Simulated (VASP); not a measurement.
# A VASP study of HfS2 (PBE): structure first, properties next

What structure and properties does PBE give HfS2, and how near are they to the measured ones? The steps: full relaxation (PBE), second relaxation, density, ELF and potential (PBE), band structure (PBE), density of states (PBE), zone-centre phonons (PBE), response to an electric field (PBE) and optical spectrum (PBE). The start is a computed cell from the Materials Project.

Main program and level: VASP 6.6.1; PBE; plane waves and PAW (Hf_pv, S).

**What experiment says.**

“Stress-Tuned Optical Transitions in Layered 1T-MX2 (M=Hf, Zr, Sn; X=S, Se) Crystals” (2022, pmc:9565717) quotes from earlier work for HfS2, 1T layered (bulk crystal): lattice constant a (a, quoted experimental value) 3.63 Å [Literature value; measurement temperature not stated.]; lattice constant c (c, quoted experimental value) 5.86 Å [Literature value; measurement temperature not stated.].

For HfS2, 1T (CVT-grown single crystal with iodine transport agent, 300 K), “The effect of temperature and excitation energy on Raman scattering in bulk HfS2” (2022, arxiv:2212.05924) gives, by Raman scattering, 1.96 eV excitation: Raman mode (Eg (in-plane) at Gamma) 260.8 cm⁻¹; Raman mode (A1g (out-of-plane) at Gamma) 337.4 cm⁻¹.

Most raw output is cut from this account.

### 1. Starting point

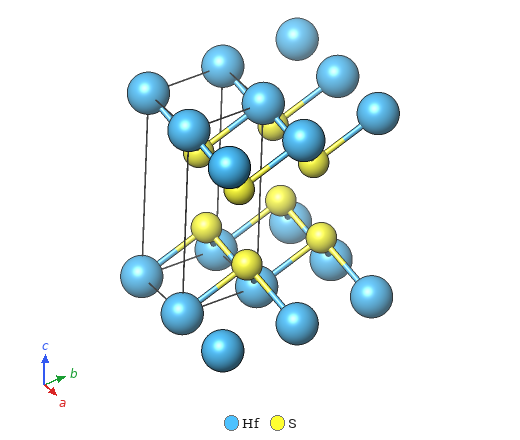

Start, viewed slightly off an axis; hafnium blue, sulfur yellow. 2×2×1 cells are drawn. Bonds to atoms that aren't drawn are left out. Some periodic images of atoms are drawn too.

Structure file:

```
Hf S
1.0
     3.63966    0.00000    0.00000
    -1.81983    3.15204    0.00000
     0.00000    0.00000    6.05556
Hf S
1 2
Direct
  0.00000 0.00000 0.00000
  0.66667 0.33333 0.76395
  0.33333 0.66667 0.23605
```

### 2. Full relaxation (PBE)

The start need not lie at this functional's minimum. ISIF = 3 frees volume, shape and positions, and EDIFFG sets the threshold on forces and stress at which the search stops. PBE, the usual starting point, adds the gradient of the density.

Input file INCAR:

```
SYSTEM = HfS2
PREC = Accurate
ENCUT = 400
EDIFF = 1E-06
NELM = 100
ISMEAR = 0
SIGMA = 0.05
LREAL = .FALSE.
ALGO = Normal
GGA = PE
NBANDS = 17
LORBIT = 11
LWAVE = .FALSE.
LCHARG = .FALSE.
KPAR = 2
IBRION = 2
NSW = 60
ISIF = 3
EDIFFG = -0.01
```

Input file POSCAR:

```
HfS2
1.0
    3.6396641800      0.0000000000      0.0000000000
   -1.8198320900      3.1520416411      0.0000000000
    0.0000000000      0.0000000000      6.0555624700
Hf S
1 2
Direct
    0.0000000000      0.0000000000      0.0000000000
    0.6666666700      0.3333333300      0.7639520500
    0.3333333300      0.6666666700      0.2360479500
```

Input file KPOINTS:

```
Automatic mesh
0
Gamma
6 6 3
0 0 0
```

The projector-augmented-wave data sets are Hf_pv and S (PBE family, release 64).

Started as:

```sh
$ mpirun -np 2 vasp_std
```

It took 2.5 min on 2 MPI ranks of AMD EPYC 7R43, shared host; peak memory 0.26 GiB; 4.9 min of CPU time.

The gap is read at the computed k points alone, so it is an upper bound if they miss the band edges. The bonds form layers, held to each other by dispersion, which PBE lacks, so the spacing between them is unreliable. Harder data sets than Hf_pv exist (the GW ones), and pressures, volumes and forces can shift noticeably with them. After so large a change of volume the plane waves of the start cell no longer fit, so the final stress carries a basis-set error. The run keeps the 12 symmetry operations of its start, so it cannot find a distortion of lower symmetry.

Step by step:

| step | energy less that of the first step (eV) | largest force (eV/Å) | pressure (GPa) | volume (Å³) |
| --- | --- | --- | --- | --- |
| 1 | 0.0000 | 0.1422 | 1.36 | 69.47 |
| 2 | 0.0017 | 0.2969 | -1.56 | 71.47 |
| 3 | -0.0045 | 0.0631 | -0.03 | 70.38 |
| 4 | -0.0057 | 0.0750 | 0.02 | 70.48 |
| 5 | -0.0074 | 0.1102 | 0.16 | 70.76 |
| 6 | -0.0085 | 0.0991 | 0.16 | 70.99 |
| 7 | -0.0113 | 0.0641 | 0.15 | 71.68 |
| 8 | -0.0148 | 0.0080 | 0.17 | 73.05 |
| 9 | -0.0142 | 0.1625 | 0.33 | 75.84 |
| 10 | -0.0156 | 0.0937 | 0.28 | 74.47 |
| 11 | -0.0164 | 0.0497 | 0.00 | 75.00 |
| 12 | -0.0168 | 0.0015 | -0.31 | 75.64 |
| 13 | -0.0176 | 0.0054 | -0.21 | 75.81 |
| 14 | -0.0182 | 0.0127 | -0.01 | 76.13 |
| 15 | -0.0182 | 0.0131 | 0.00 | 76.15 |
| 16 | -0.0182 | 0.0133 | 0.02 | 76.16 |
| 17 | -0.0182 | 0.0099 | 0.01 | 76.18 |

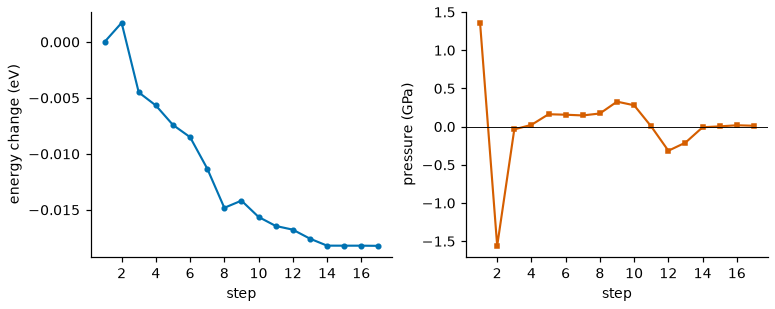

Energy and pressure along the relaxation.

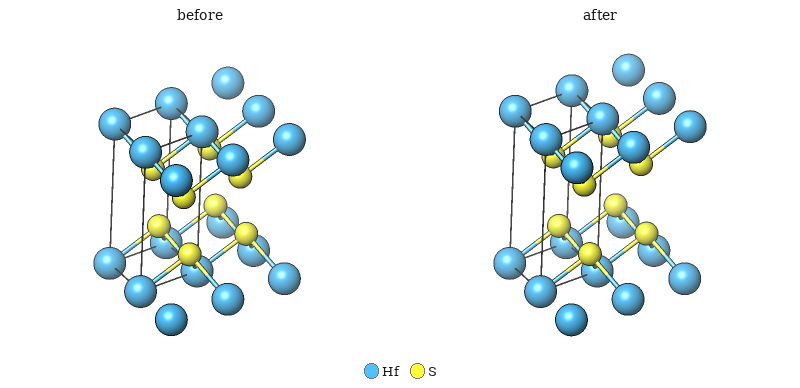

Before and after, at one scale. Bonds to atoms that aren't drawn are left out.

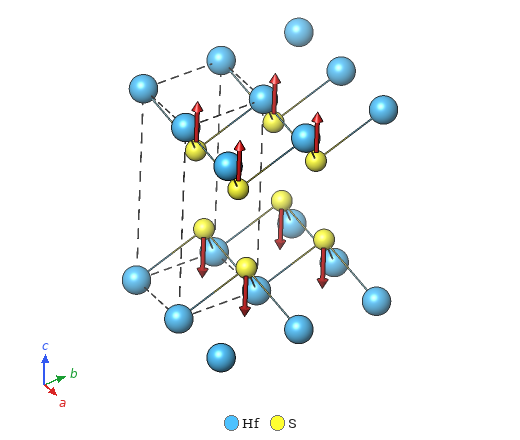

Displacements in the relaxation, exaggerated, measured against the changing cell; the longest in the cell stands for 0.12 Å. Bonds to atoms that aren't drawn are left out. 2×2×1 cells are drawn. Some periodic images of atoms are drawn too.

```
conventional cell, symmetrised  before  after  change
                         a (Å)   3.640  3.647  +0.2 %
                         b (Å)   3.640  3.647  +0.2 %
                         c (Å)   6.056  6.614  +9.2 %
              volume (Å³/atom)   23.16  25.39  +9.7 %
```

The atoms that moved most (Å, as changes of fractional coordinates times the final cell):

```csv
atom,dx,dy,dz,length
S3,0.000,0.000,-0.118,0.118
S2,0.000,0.000,0.118,0.118
```

Final coordinates:

```cif
data_structure
_symmetry_space_group_name_H-M 'P 1'
_symmetry_Int_Tables_number 1
_cell_length_a 3.6468
_cell_length_b 3.6468
_cell_length_c 6.6140
_cell_angle_alpha 90.000
_cell_angle_beta 90.000
_cell_angle_gamma 120.000
_cell_volume 76.18
loop_
_atom_site_label
_atom_site_type_symbol
_atom_site_fract_x
_atom_site_fract_y
_atom_site_fract_z
_atom_site_occupancy
Hf1 Hf 0.00000 0.00000 0.00000 1
S2 S 0.66667 0.33333 0.78185 1
S3 S 0.33333 0.66667 0.21815 1
```

A gap read on the k-mesh alone can miss the band edges.

Numbers from this step:

* electrons: 22
* bands: 17
* irreducible k-points: 17
* symmetry operations: 12
* free energy (TOTEN): -22.91 eV
* Fermi energy: 2.337 eV
* pressure: 0.01196 GPa
* metallic: no
* valence top at k: 0, 0, 0
* conduction bottom at k: 0.5, 0, 0.3333
* least direct gap at k: 0, 0, 0
* SCF cycles over all ionic steps: 125
* gap on the k-mesh: 1.277 eV
* least direct gap on the k-mesh: 2.075 eV

It ends with a largest force of 0.010 eV/Å and a pressure of 0.01 GPa.

### 3. Second relaxation

The basis stayed that of the start cell while the cell moved. A rerun from the cell reached resets it; the error of the finite cutoff stays.

INCAR is that of step 2.

Input file POSCAR:

```
HfS2
1.0
    3.6468124521      0.0000000000      0.0000000000
   -1.8234062261      3.1582322264      0.0000000000
    0.0000000000      0.0000000000      6.6140499468
Hf S
1 2
Direct
    0.0000000000      0.0000000000      0.0000000000
    0.6666666700      0.3333333300      0.7818515312
    0.3333333300      0.6666666700      0.2181484688
```

KPOINTS is that of step 2.

Started as:

```sh
$ mpirun -np 2 vasp_std
```

Elapsed: 23 s, on 2 MPI ranks; peak memory 0.27 GiB; 44 s of CPU time.

Little changed from the start: no atom moved by 0.005 Å and no cell edge by 0.1 %.

Numbers from this step:

```
free energy (TOTEN)             : -22.92 eV
Fermi energy                    : 2.338 eV
pressure                        : 0.03397 GPa
SCF cycles over all ionic steps : 17
gap on the k-mesh               : 1.279 eV
```

It ends with a largest force of 0.005 eV/Å and a pressure of 0.03 GPa. The volume moved by under 0.01 %, so the volume is settled.

### 4. Density, ELF and potential (PBE)

The relaxed cell gets a fresh self-consistent run, on a basis set for its own volume, to fix the density and to check the remaining stress.

INCAR, as its differences from that of step 3:

```diff
@@ -13,7 +13,5 @@
 LWAVE = .FALSE.
-LCHARG = .FALSE.
-KPAR = 2
-IBRION = 2
-NSW = 60
-ISIF = 3
-EDIFFG = -0.01
+LCHARG = .TRUE.
+ISIF = 2
+LELF = .TRUE.
+LVHAR = .TRUE.
```

Input file POSCAR:

```
HfS2
1.0
    3.6470469358      0.0000000000      0.0000000000
   -1.8235234679      3.1584352952      0.0000000000
    0.0000000000      0.0000000000      6.6137491155
Hf S
1 2
Direct
    0.0000000000      0.0000000000      0.0000000000
    0.6666666700      0.3333333300      0.7819322639
    0.3333333300      0.6666666700      0.2180677361
```

KPOINTS is that of step 3.

Started as:

```sh
$ mpirun -np 2 vasp_std
```

Wall time 23 s (2 MPI ranks); peak memory 0.21 GiB; 43 s of CPU time.

Numbers from this step:

- SCF cycles: 14
- bands: 18
- Fermi energy: 2.231 eV
- pressure: 0.02334 GPa

Valence electrons inside each PAW sphere by angular momentum. Sphere charges, by row:

```
atom  s (e)  p (e)  d (e)  tot (e)
 Hf1  0.309  6.516  1.415     8.24
  S2   1.34  2.428      0    3.768
  S3   1.34  2.428      0    3.768
```

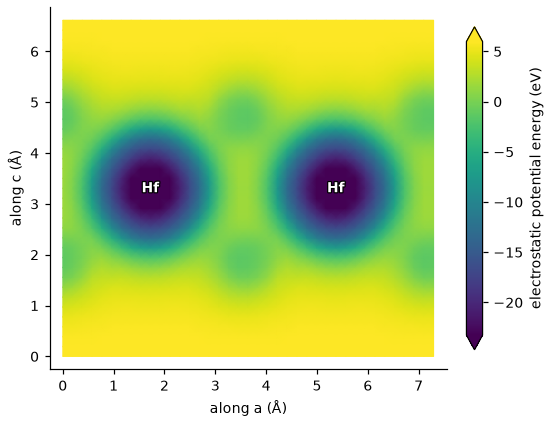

Electrostatic potential energy in the ac plane at fractional y = 0.000, with atoms of Hf within 0.2 Å of it. With pseudopotentials it is smooth inside the atoms' cores, unlike the true potential. The map starts off the cell's origin, so that atoms lie inside it.

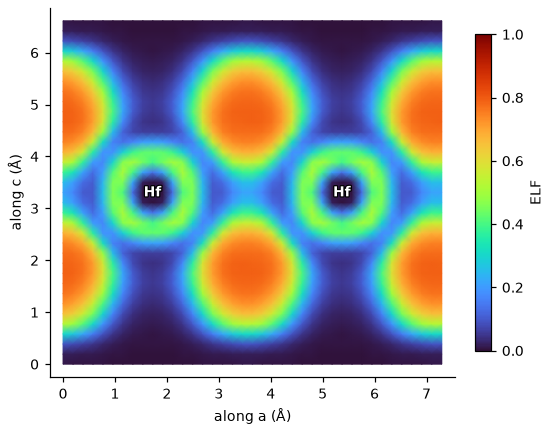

ELF in the ac plane at fractional y = 0.000, with atoms of Hf within 0.2 Å of it. It is the smooth field of the valence electrons, not physical close to the nuclei. The map starts off the cell's origin, so that atoms lie inside it.

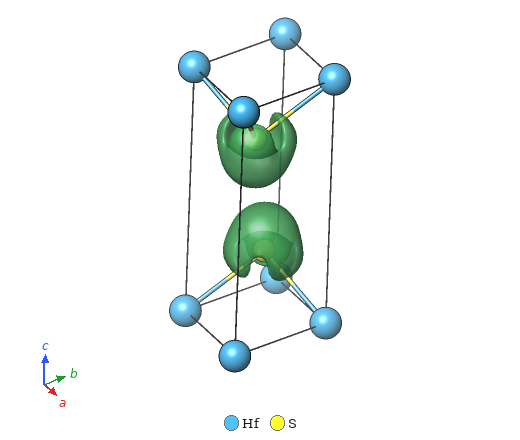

Surface of ELF = 0.84. Bonds to atoms that aren't drawn are left out.

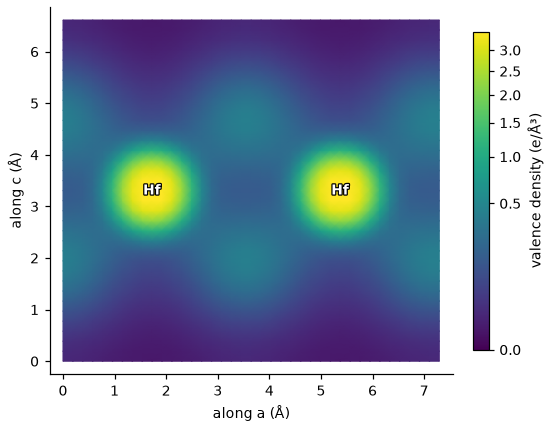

Valence density in the ac plane at fractional y = 0.000, with atoms of Hf within 0.2 Å of it. It is the smooth field of the valence electrons, not physical close to the nuclei. The map starts off the cell's origin, so that atoms lie inside it. The colour scale is stretched toward low values.

In this run the pressure is 0.02 GPa, small enough to go on.

### 5. Band structure (PBE)

Levels along the symmetry lines show where the bands peak and cross; KPOINTS_OPT computes them in the converged potential.

Input file INCAR:

```
SYSTEM = HfS2
PREC = Accurate
ENCUT = 400
EDIFF = 1E-06
NELM = 100
ISMEAR = 0
SIGMA = 0.05
LREAL = .FALSE.
ALGO = Normal
GGA = PE
NBANDS = 24
LORBIT = 11
LWAVE = .FALSE.
LCHARG = .FALSE.
KPAR = 2
```

POSCAR is that of step 4.

KPOINTS is that of step 4.

Input file KPOINTS_OPT:

```
Line mode
16
Line-mode
Reciprocal
  0.00000000   0.00000000   0.00000000 GAMMA
  0.50000000   0.00000000   0.00000000 M

  0.50000000   0.00000000   0.00000000 M
  0.33333333   0.33333333   0.00000000 K

  0.33333333   0.33333333   0.00000000 K
  0.00000000   0.00000000   0.00000000 GAMMA

  0.00000000   0.00000000   0.00000000 GAMMA
  0.00000000   0.00000000   0.50000000 A

  0.00000000   0.00000000   0.50000000 A
  0.50000000   0.00000000   0.50000000 L

  0.50000000   0.00000000   0.50000000 L
  0.33333333   0.33333333   0.50000000 H

  0.33333333   0.33333333   0.50000000 H
  0.00000000   0.00000000   0.50000000 A

  0.50000000   0.00000000   0.50000000 L
  0.50000000   0.00000000   0.00000000 M

  0.33333333   0.33333333   0.00000000 K
  0.33333333   0.33333333   0.50000000 H
```

Started as:

```sh
$ mpirun -np 2 vasp_std
```

The job ended after 1.8 min (2 MPI ranks; peak memory 0.3 GiB; 3.6 min of CPU time).

Spin-orbit coupling is off here; with elements this heavy it splits and shifts levels by tenths of an eV or more.

Numbers from this step:

| Item | Value |
| --- | --- |
| bands | 24 |
| Fermi energy | 2.321 eV |
| pressure | 0.02404 GPa |
| least gap on mesh and path | 1.247 eV |
| least direct gap on mesh and path | 2.075 eV |
| conduction bottom at k | 0.5, 0, 0.5 |

The electronic bands at the labelled points (eV, zero at the valence-band top; v1 is the highest filled band, c1 the lowest empty one):

```
    point     v4     v3     v2     v1    c1    c2    c3    c4
        Γ  -2.61  -0.38   0.00   0.00  2.08  2.08  2.71  5.33
        M  -2.36  -2.26  -1.46  -1.09  1.36  4.09  4.12  6.34
        K  -3.35  -1.88  -1.88  -1.66  2.73  3.72  3.72  5.78
        Γ  -2.61  -0.38   0.00   0.00  2.08  2.08  2.71  5.33
        A  -2.60  -1.27  -0.03  -0.03  2.07  2.07  2.94  5.79
        L  -2.40  -2.22  -1.06  -1.03  1.25  4.09  4.15  6.03
        H  -3.41  -1.82  -1.77  -1.77  2.81  3.54  3.54  6.11
        A  -2.60  -1.27  -0.03  -0.03  2.07  2.07  2.94  5.79
jump to L  -2.40  -2.22  -1.06  -1.03  1.25  4.09  4.15  6.03
        M  -2.36  -2.26  -1.46  -1.09  1.36  4.09  4.12  6.34
jump to K  -3.35  -1.88  -1.88  -1.66  2.73  3.72  3.72  5.78
        H  -3.41  -1.82  -1.77  -1.77  2.81  3.54  3.54  6.11
```

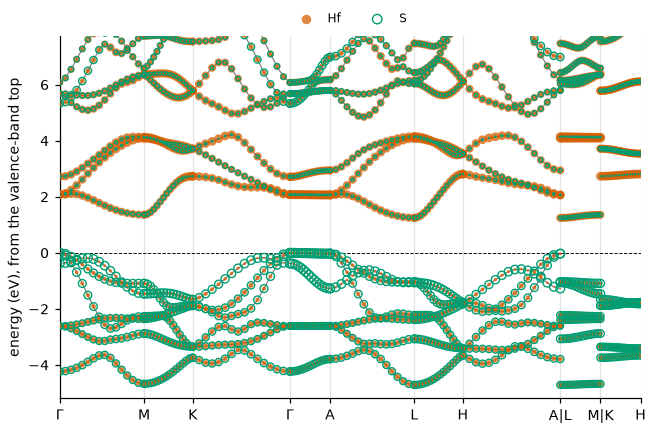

Electronic bands along the path; dots are coloured as in the legend, and their area grows with the weight.

The path lowers the gap by 0.03 eV against the mesh alone, so a band edge lies off the mesh.

### 6. Density of states (PBE)

Here the states are counted by energy and projected on the atoms. The mesh is finer than in the run before.

INCAR, as its differences from that of step 5:

```diff
@@ -5,3 +5,3 @@
 NELM = 100
-ISMEAR = 0
+ISMEAR = -5
 SIGMA = 0.05
@@ -15 +15,2 @@
 KPAR = 2
+NEDOS = 2001
```

POSCAR is that of step 5.

Input file KPOINTS:

```
Automatic mesh
0
Gamma
9 9 5
0 0 0
```

Started as:

```sh
$ mpirun -np 2 vasp_std
```

Elapsed: 47 s, on 2 MPI ranks; peak memory 0.33 GiB.

Numbers from this step:

```yaml
irreducible_k_points: 50
free_energy_toten: -22.93 eV
fermi_energy: 2.011 eV
pressure: -0.03466 GPa
conduction_bottom_at_k: 0, 0.4444, 0.4
gap_on_the_k_mesh: 1.276 eV
least_direct_gap_on_the_k_mesh: 2.083 eV
```

The density of states has structure finer than the step of the table below, so its rows give means over 1 eV, whole bins alone (the curve runs from -12.0 to 8.37 eV). Peaks (eV: height): total -11.4: 15.8, -11.3: 12.1, -2.5: 7.61, 4.1: 8.66; S p -2.5: 2.91, -2.4: 2.63, -2.2: 2.93, -2.1: 2.89; Hf d -2.5: 1.71, 2.5: 1.78, 4.1: 6.18, 5.6: 2.04; S s -11.7: 3.83, -11.4: 10.4, -11.3: 7.96.

States under -12.0 eV and over 8.4 eV are left out. Density of states against energy, zero at the valence-band top; means over each step; values in states/eV/cell:

```
energy (eV)  total      S p    Hf d      S s
        -11   2.62  0.00880  0.0649     1.72
        -10      0        0       0        0
         -9      0        0       0        0
         -8      0        0       0        0
         -7      0        0       0        0
         -6      0        0       0        0
         -5  0.131   0.0391  0.0105  0.00153
         -4   1.82    0.565   0.148   0.0543
         -3   3.00     1.08   0.427   0.0218
         -2   3.84     1.55   0.597   0.0357
         -1   2.84     1.38   0.142   0.0184
          0  0.467    0.257  0.0114   9.2e-4
          1  0.123   0.0127  0.0573  0.00106
          2   1.73    0.158   0.907  0.00960
          3   1.49    0.172   0.841  0.00321
          4   2.49    0.170    1.70  0.00427
          5   1.25    0.113   0.568   0.0520
          6   2.44    0.274    1.05   0.0734
          7   1.94    0.188   0.385    0.102
```

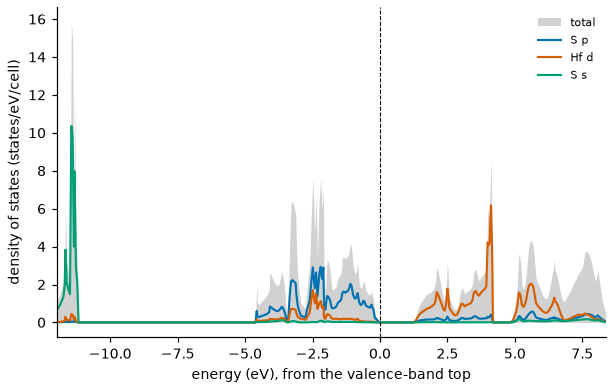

Density of states against energy.

The gap on this mesh is 1.28 eV. In the top eV of the valence band the largest shares in the PAW spheres are S p 52 %. The rest lies in smaller channels or between the spheres.

### 7. Zone-centre phonons (PBE)

Zone-centre modes test whether the atoms sit at a minimum within this cell. IBRION = 8 takes the force constants from linear response, which needs tightly converged orbitals.

Input file INCAR:

```
SYSTEM = HfS2
PREC = Accurate
ENCUT = 400
EDIFF = 1E-08
NELM = 100
ISMEAR = 0
SIGMA = 0.05
LREAL = .FALSE.
ALGO = Normal
GGA = PE
NBANDS = 17
LORBIT = 11
LWAVE = .FALSE.
LCHARG = .FALSE.
KPAR = 2
IBRION = 8
LEPSILON = .TRUE.
ISIF = 2
```

POSCAR is that of step 6.

Input file KPOINTS:

```
Automatic mesh
0
Gamma
6 6 3
0 0 0
```

Started as:

```sh
$ mpirun -np 2 vasp_std
```

Wall time 6.6 min (2 MPI ranks); peak memory 0.46 GiB.

Energies printed during the response cycles are not total energies of the cell. The dielectric response converges more slowly with the mesh than energies do, so tensor and charges may still move on a finer one.

Numbers from this step:

```
bands                          : 17
irreducible k-points           : 17
pressure of the cell           : 0.02094 GPa
largest force of the cell      : 0.005255 eV/Å
Fermi energy                   : 2.338 eV
conduction bottom at k         : 0.5, 0, 0.3333
gap on the k-mesh              : 1.279 eV
least direct gap on the k-mesh : 2.075 eV
```

Electronic dielectric tensor with local fields:

```
10.37  0.00  0.00
 0.00 10.37  0.00
 0.00  0.00  3.55
```

Ionic part of the static dielectric tensor:

```
40.11  0.00  0.00
 0.00 40.11  0.00
 0.00  0.00  0.31
```

Born effective charge (e), principal values of the symmetric part by kind of site:

```csv
atom,atoms with these values,low,middle,high,mean
Hf1,1,1.45,7.35,7.35,5.38
S2,2,-3.67,-3.67,-0.72,-2.69
```

In full for S2:

```
-3.67  0.00  0.00
 0.00 -3.67  0.00
 0.00  0.00 -0.72
```

Lines of the infrared spectrum (strongest = 100):

```csv
position (cm⁻¹),lines merged,"squared mode dipole, relative"
136,2,100
252,2,0.0
303,1,1.9
316,1,0.0
```

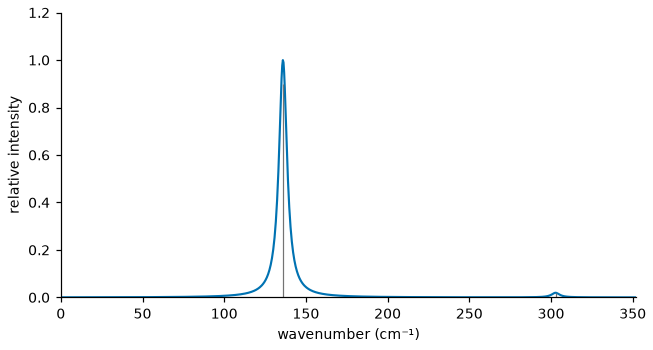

The infrared spectrum, broadened with Lorentzians of width 6 cm⁻¹; bars mark the lines.

Transverse limit, no LO-TO splitting. The modes at Γ (shares of kinetic energy by element, %):

```csv
mode,frequency (cm⁻¹),symmetry,IR,Hf %,S %
1,-0.2,acoustic,2.5e-6,74,26
2,-0.2,acoustic,2.5e-6,74,26
3,0.0,acoustic,1.1e-9,74,26
4,136.0,Eu,1.1,26,74
5,136.0,Eu,1.1,26,74
6,252.0,Eg,0,0,100
7,252.0,Eg,0,0,100
8,302.8,A2u,0.044,26,74
9,316.1,A1g,0,0,100
```

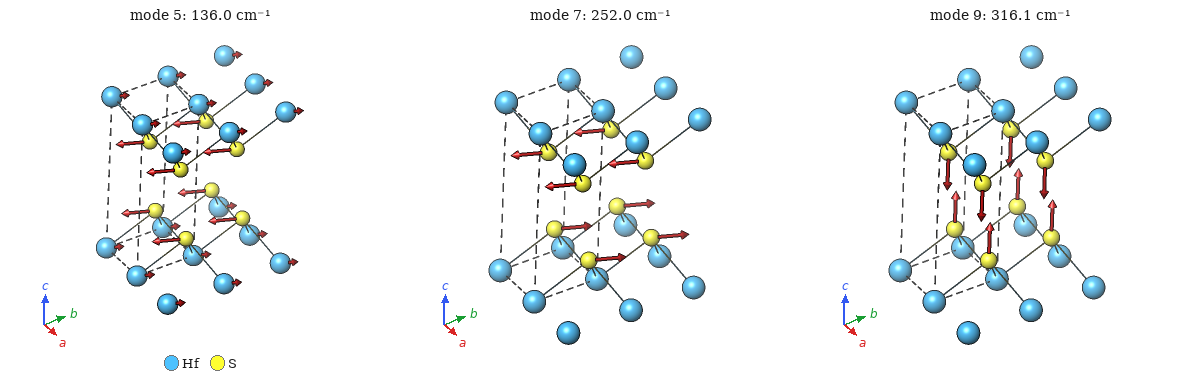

Displacement patterns of modes 5, 7 and 9 at Γ; arrows are exaggerated. Bonds to atoms that aren't drawn are left out. 2×2×1 cells are drawn. Some periodic images of atoms are drawn too.

The Born charges sum to zero; the printed set may have that rule imposed, so this is no test. By the characters of their eigenvectors the optical modes sort into (cm⁻¹) Raman active: Eg 252, A1g 316; infrared active: Eu 136, A2u 303. With a centre of inversion no mode is active in both.

### Going back: LASPH was left off and too coarse a k mesh for the dielectric tensor

The input of the phonon run in step 7 doesn't set LASPH, which is off by default. Inside the PAW spheres, exchange and correlation then miss part of what the density's non-spherical shape contributes. That usually matters most for d and f shells, such as those of Hf, and VASP doesn't warn of it.

The dielectric tensor of the same run comes from a 6×6×3 mesh. It converges far more slowly with the k mesh than the energy does, because the transitions with the least energy weigh most and often lie in a small part of the zone. VASP doesn't warn of that, so only denser meshes can show it.

The rerun turns LASPH on and has a denser mesh (without the modes, to save time). Changes to INCAR:

```diff
-IBRION = 8
+LASPH = .TRUE.
```

KPOINTS:

```
Automatic mesh
0
Gamma
18 18 9
0 0 0
```

VASP rounds the bands to 24 for these ranks. The runs of the test:

| run | LASPH | k mesh | ε∞ xx | Born charge xx of the first Hf (e) | Born charge zz of the first Hf (e) | Born charge xx of the first S (e) | wall time |
| --- | --- | --- | --- | --- | --- | --- | --- |
| first run | off | 6×6×3 | 10.367 | 7.350 | 1.446 | -3.675 | 6.6 min |
| the same again | off | 6×6×3 | 10.368 | 7.350 | 1.446 | -3.675 | 75 s |
| test | on | 9×9×5 | 9.207 | 6.811 | 1.424 | -3.405 | 83 s |
| test | on | 12×12×6 | 8.956 | 6.729 | 1.421 | -3.364 | 2.3 min |
| rerun | on | 18×18×9 | 8.897 | 6.714 | 1.422 | -3.357 | 5.7 min |

The last two rows agree within 0.060 in ε∞ and 0.015 e, so these results are converged in these settings to about that. The first run was on 2 MPI ranks of AMD EPYC 7R43 (Zen 3), shared host. The new runs used another build of VASP 6.6.1, on 16 MPI ranks of AMD EPYC (Zen 3) in a virtual machine, shared host.

ε∞ xx goes from 10.367 to 8.897 (-14.2 %), the Born charge xx of the first Hf goes from 7.350 to 6.714 e (-8.6 %) and the Born charge xx of the first S goes from -3.675 to -3.357 e (-8.6 %). These values supersede the first ones. Other numbers and conclusions above still rest on the first settings, and may be off too.

(Continued in part 2 of 2.)

[Lines on the potential files, build, host, timing and source positions are cut from VASP's logs without a mark.]

[Logs are printed without paths, hosts, clocks, repeated set-up lines and the standing remarks that a program may print on its own settings, such as how far it seeks lower states.]

[Hosts, paths, dates, database ids (printed as entryN), source tags and the programs' standing remarks are cut or masked in the printed files.]

[A measured line is paired with the nearest computed mode of its activity, which favours agreement.]

[In band tables of VASP the shares of atoms and orbitals are scaled to a sum of 1 inside the atoms' spheres.]
